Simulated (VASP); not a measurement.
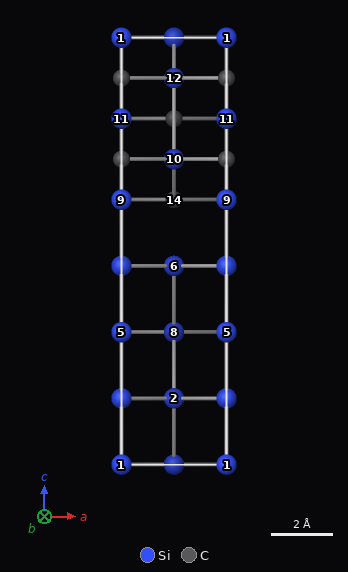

This is the input geometry for a relaxation of an interface cell of composition Si3C. Style: ball-and-stick. Shown: the cell of the calculation, along the b axis.

The run lets the atoms and part of the cell move.

Theory: Kohn-Sham DFT of a periodic cell, LDA, VASP PAW LDA potentials, recommended in VASP 6.6.1.

Input
```
SYSTEM = Si3C
PREC = Accurate
ENCUT = 220
EDIFF = 1E-6
ISMEAR = 0
SIGMA = 0.05
LREAL = .FALSE.
LASPH = .TRUE.
NELM = 60
ALGO = Fast
ISIF = 3
LWAVE = .FALSE.
LCHARG = .FALSE.
IBRION = 2
NSW = 60
EDIFFG = -0.02
LATTICE_CONSTRAINTS = .FALSE. .FALSE. .TRUE.
KPAR = 2
```

Command:
```bash
cat potpaw_LDA.64/Si/POTCAR potpaw_LDA.64/C/POTCAR > POTCAR
mpirun -np 8 vasp_std > vasp.out
```

The structure:
```xyz
16
Lattice="3.4640 0.0000 0.0000 0.0000 4.8988 0.0000 0.0000 0.0000 14.0822" Properties=species:S:1:pos:R:3 pbc="T T T"
Si    0.0000    0.0000    0.0000
Si    1.7320    2.4494    2.1843
Si    0.0000    1.2247    2.1843
Si    1.7320    3.6741    0.0000
Si    0.0000    0.0000    4.3686
Si    1.7320    2.4494    6.5529
Si    0.0000    1.2247    6.5529
Si    1.7320    3.6741    4.3686
Si    0.0000    0.0000    8.7372
Si    1.7320    2.4494   10.0734
Si    0.0000    0.0000   11.4097
Si    1.7320    2.4494   12.7460
C     0.0000    1.2247   10.0734
C     1.7320    3.6741    8.7372
C     0.0000    1.2247   12.7460
C     1.7320    3.6741   11.4097
```

### Predict the outcome.

The energy falls by 7.365 eV per cell of the calculation in 31 geometry steps. The largest force component goes from 12 to 0.011 eV/Å. Pressure: 0.39 GPa at the start and −9.91 GPa at the end. Si4 moves most relative to the cell: 0.47 Å along +c. By element the largest moves are Si 0.47 Å, C 0.37 Å. The drawn cell changes as follows: a unchanged at 3.464 Å, b unchanged at 4.899 Å, c 14.082 → 13.757 Å (−2.3 %); the volume changes by −2.3 %. Among the contacts that change: Si6–C14 2.504 → 1.874 Å, Si6–Si10 3.521 → 2.993 Å, Si4–Si12 1.813 → 2.307 Å, Si1–Si11 2.673 → 2.991 Å. New near contacts form, among them: Si6–C14 (2.50 → 1.87 Å). Among the angles between lasting bonds that change: Si3–Si1–C15 108.2° → 120.8°, Si7–Si9–C13 108.2° → 97.6°, Si3–Si2–Si3 109.5° → 100.3°.

History of the run:

```json
{"step": "0", "E − E(0), meV/atom": "0.00", "largest force component, eV/Å": "11.6625", "pressure, GPa": "0.39", "volume, Å³/atom": "14.936"}
{"step": "1", "E − E(0), meV/atom": "-175.41", "largest force component, eV/Å": "3.1338", "pressure, GPa": "-13.81", "volume, Å³/atom": "15.289"}
{"step": "2", "E − E(0), meV/atom": "-269.92", "largest force component, eV/Å": "3.9517", "pressure, GPa": "-10.46", "volume, Å³/atom": "15.102"}
{"step": "3", "E − E(0), meV/atom": "-354.25", "largest force component, eV/Å": "2.4214", "pressure, GPa": "-9.63", "volume, Å³/atom": "14.580"}
{"step": "4", "E − E(0), meV/atom": "-357.18", "largest force component, eV/Å": "2.1348", "pressure, GPa": "-10.16", "volume, Å³/atom": "14.666"}
{"step": "5", "E − E(0), meV/atom": "-402.65", "largest force component, eV/Å": "1.2360", "pressure, GPa": "-11.38", "volume, Å³/atom": "14.694"}
{"step": "6", "E − E(0), meV/atom": "-403.38", "largest force component, eV/Å": "1.6330", "pressure, GPa": "-11.44", "volume, Å³/atom": "14.698"}
{"step": "7", "E − E(0), meV/atom": "-430.02", "largest force component, eV/Å": "1.1451", "pressure, GPa": "-11.90", "volume, Å³/atom": "14.777"}
{"step": "8", "E − E(0), meV/atom": "-430.60", "largest force component, eV/Å": "1.2204", "pressure, GPa": "-11.88", "volume, Å³/atom": "14.790"}
{"step": "9", "E − E(0), meV/atom": "-448.20", "largest force component, eV/Å": "0.9422", "pressure, GPa": "-10.46", "volume, Å³/atom": "14.676"}
{"step": "10", "E − E(0), meV/atom": "-449.69", "largest force component, eV/Å": "1.2012", "pressure, GPa": "-9.81", "volume, Å³/atom": "14.630"}
{"step": "11", "E − E(0), meV/atom": "-455.74", "largest force component, eV/Å": "0.5170", "pressure, GPa": "-9.46", "volume, Å³/atom": "14.585"}
{"step": "12", "E − E(0), meV/atom": "-455.82", "largest force component, eV/Å": "0.5096", "pressure, GPa": "-9.50", "volume, Å³/atom": "14.590"}
{"step": "13", "E − E(0), meV/atom": "-457.84", "largest force component, eV/Å": "0.3934", "pressure, GPa": "-9.72", "volume, Å³/atom": "14.589"}
{"step": "14", "E − E(0), meV/atom": "-457.95", "largest force component, eV/Å": "0.2456", "pressure, GPa": "-9.69", "volume, Å³/atom": "14.589"}
{"step": "16", "E − E(0), meV/atom": "-458.78", "largest force component, eV/Å": "0.2132", "pressure, GPa": "-10.11", "volume, Å³/atom": "14.619"}
{"step": "17", "E − E(0), meV/atom": "-459.36", "largest force component, eV/Å": "0.1167", "pressure, GPa": "-9.96", "volume, Å³/atom": "14.606"}
{"step": "18", "E − E(0), meV/atom": "-459.53", "largest force component, eV/Å": "0.1772", "pressure, GPa": "-9.82", "volume, Å³/atom": "14.593"}
{"step": "19", "E − E(0), meV/atom": "-459.94", "largest force component, eV/Å": "0.1095", "pressure, GPa": "-9.80", "volume, Å³/atom": "14.587"}
{"step": "20", "E − E(0), meV/atom": "-459.98", "largest force component, eV/Å": "0.1229", "pressure, GPa": "-9.79", "volume, Å³/atom": "14.585"}
{"step": "21", "E − E(0), meV/atom": "-460.15", "largest force component, eV/Å": "0.0658", "pressure, GPa": "-9.89", "volume, Å³/atom": "14.588"}
{"step": "22", "E − E(0), meV/atom": "-460.15", "largest force component, eV/Å": "0.0652", "pressure, GPa": "-9.89", "volume, Å³/atom": "14.588"}
{"step": "23", "E − E(0), meV/atom": "-460.22", "largest force component, eV/Å": "0.0448", "pressure, GPa": "-9.87", "volume, Å³/atom": "14.586"}
{"step": "24", "E − E(0), meV/atom": "-460.23", "largest force component, eV/Å": "0.0509", "pressure, GPa": "-9.86", "volume, Å³/atom": "14.585"}
{"step": "25", "E − E(0), meV/atom": "-460.28", "largest force component, eV/Å": "0.0440", "pressure, GPa": "-9.95", "volume, Å³/atom": "14.594"}
{"step": "27", "E − E(0), meV/atom": "-460.30", "largest force component, eV/Å": "0.0303", "pressure, GPa": "-9.91", "volume, Å³/atom": "14.589"}
{"step": "28", "E − E(0), meV/atom": "-460.31", "largest force component, eV/Å": "0.0382", "pressure, GPa": "-9.90", "volume, Å³/atom": "14.588"}
{"step": "29", "E − E(0), meV/atom": "-460.32", "largest force component, eV/Å": "0.0205", "pressure, GPa": "-9.89", "volume, Å³/atom": "14.588"}
{"step": "30", "E − E(0), meV/atom": "-460.32", "largest force component, eV/Å": "0.0297", "pressure, GPa": "-9.89", "volume, Å³/atom": "14.588"}
{"step": "31", "E − E(0), meV/atom": "-460.32", "largest force component, eV/Å": "0.0112", "pressure, GPa": "-9.91", "volume, Å³/atom": "14.591"}
```

The end point in the same view:

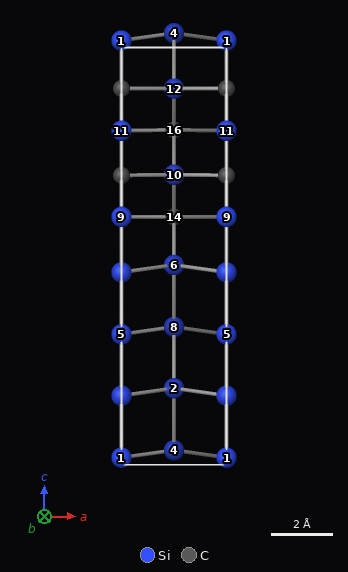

Run time: the LDA cell relaxation behind this (16 atoms in its input) took 43 s of wall time on 8 MPI ranks of AMD EPYC 7R13 (Zen 3). The host was shared with other jobs, which can slow a run.

Checking the settings:

A setting needs another look in the VASP run above. ENCUT = 220 eV lies below the default cutoff (ENMAX) of the C potential. An incomplete basis shows most in the stress, where it acts as a false pressure (Pulay stress), and so also in a relaxed cell. The usual choice for stresses is about 1.3 times the largest ENMAX.

The run was repeated with this line in the INCAR, all else as before:

```
ENCUT = 520
```

|  | first run | second run |
| --- | --- | --- |
| relaxed volume per atom (Å³) | 14.59 | 14.99 |
| relaxed length of the third cell vector (Å) | 13.757 | 14.132 |
| gap on the k mesh (eV) | 0.45 | 0.19 |

With the change the relaxed volume per atom grows by 0.40 Å³ (2.7 %) and the gap falls by 0.26 eV. As far as this setting goes, the second run's values are the better ones. The other settings and the input cell are as before, and weren't tested. The table's cell vectors are those of the input file, which needn't be the axes named or drawn above. Both runs hold part of the cell fixed (LATTICE_CONSTRAINTS).

Both runs used VASP 6.6.1, the later one in a build with local bug fixes that don't change this comparison. The second took 6.3 min on one core of an Intel Xeon 6975P-C, on a shared host.
